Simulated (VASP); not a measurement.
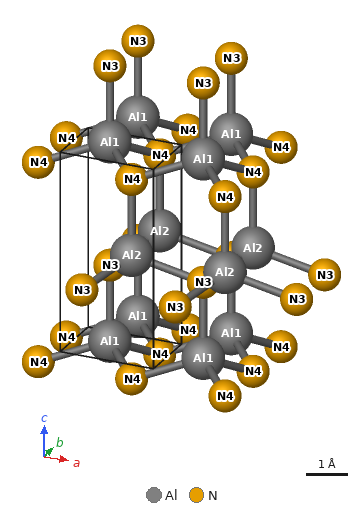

Crystalline AlN (set up in P6_3mc), before the relaxation. Style: ball-and-stick. Shown: the cell of the calculation, repeated 2 × 2 × 1 with one cell outlined, slightly off an axis.

The run lets cell and atoms move.

Level of theory: Kohn-Sham DFT of a periodic cell, LDA, VASP PAW LDA potentials, recommended (VASP 6.6.1).

Input
```
SYSTEM = AlN
  PREC = Accurate
  ENCUT = 350
  EDIFF = 1E-7
  ISMEAR = 0
  SIGMA = 0.02
  LREAL = .False.
  LASPH = .True.
  NELM = 100
  ALGO = Normal
  ISIF = 3
  LWAVE = .False.
  LCHARG = .False.
  IBRION = 2
  NSW = 80
  EDIFFG = -0.002
  KPAR = 4
```

Launched with:
```bash
cat potpaw_LDA.64/Al/POTCAR potpaw_LDA.64/N/POTCAR > POTCAR
mpirun -np 4 vasp_std > vasp.out
```

The structure:
```
CELL_PARAMETERS angstrom
3.11300 0.00000 0.00000
-1.55650 2.69594 0.00000
0.00000 0.00000 4.98100
ATOMIC_POSITIONS crystal
Al 0.33333 0.66667 0.00000
Al 0.66667 0.33333 0.50000
N 0.33333 0.66667 0.38000
N 0.66667 0.33333 0.88000
```

**Where does the relaxation end?**

The energy falls by 24.9 meV per atom in 7 geometry steps. Largest force component: 0.12 eV/Å at the start, 0.0011 eV/Å at the end. Pressure: −13.52 GPa at the start and −0.01 GPa at the end. The largest moves relative to the cell, 0.007 Å, are those of Al1, Al2, N3 and N4. N3 goes along +c. Largest moves by element: N 0.007 Å, Al 0.007 Å. Cell: a = b 3.113 → 3.058 Å (−1.8 %), c 4.981 → 4.884 Å (−1.9 %). Volume −5.4 %. Near-neighbour distances that change, for instance: Al1–N4 1.894 → 1.856 Å, Al1–N3 1.893 → 1.869 Å. The space group stays P6_3mc (No. 186). At step 1 the optimiser overshot: the energy rose above the start, and later steps came back.

The end point in the same view:

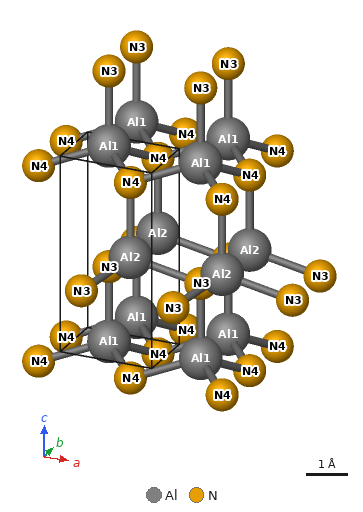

The LDA cell relaxation behind this (4 atoms in its input) took 14 s on 4 MPI ranks of Intel Xeon Platinum 8375C (Ice Lake). The host was shared with other jobs.

Checking the settings:

There is a fault in the input of the VASP run above. ENCUT = 350 eV lies below the default cutoff (ENMAX) of the N potential. An incomplete basis shows most in the stress, where it acts as a false pressure (Pulay stress), and so also in a relaxed cell. The usual choice for stresses is about 1.3 times the largest ENMAX.

So the calculation was run again with this line in the INCAR, and nothing else changed:

```
ENCUT = 520
```

|  | first run | second run |
| --- | --- | --- |
| relaxed volume per atom (Å³) | 9.89 | 10.24 |
| relaxed length of the first cell vector (Å) | 3.058 | 3.092 |
| relaxed length of the third cell vector (Å) | 4.884 | 4.948 |
| gap on the k mesh (eV) | 4.68 | 4.40 |

With the change the relaxed volume per atom grows by 0.35 Å³ (3.5 %) and the gap falls by 0.28 eV. As far as this setting goes, the second run's values are the better ones. The other settings and the input cell are as before, and weren't tested.

Both runs used VASP 6.6.1, the later one in a build with local bug fixes that don't change this comparison. The second took 19 s on one core of an Intel Xeon 6975P-C, on a shared host.
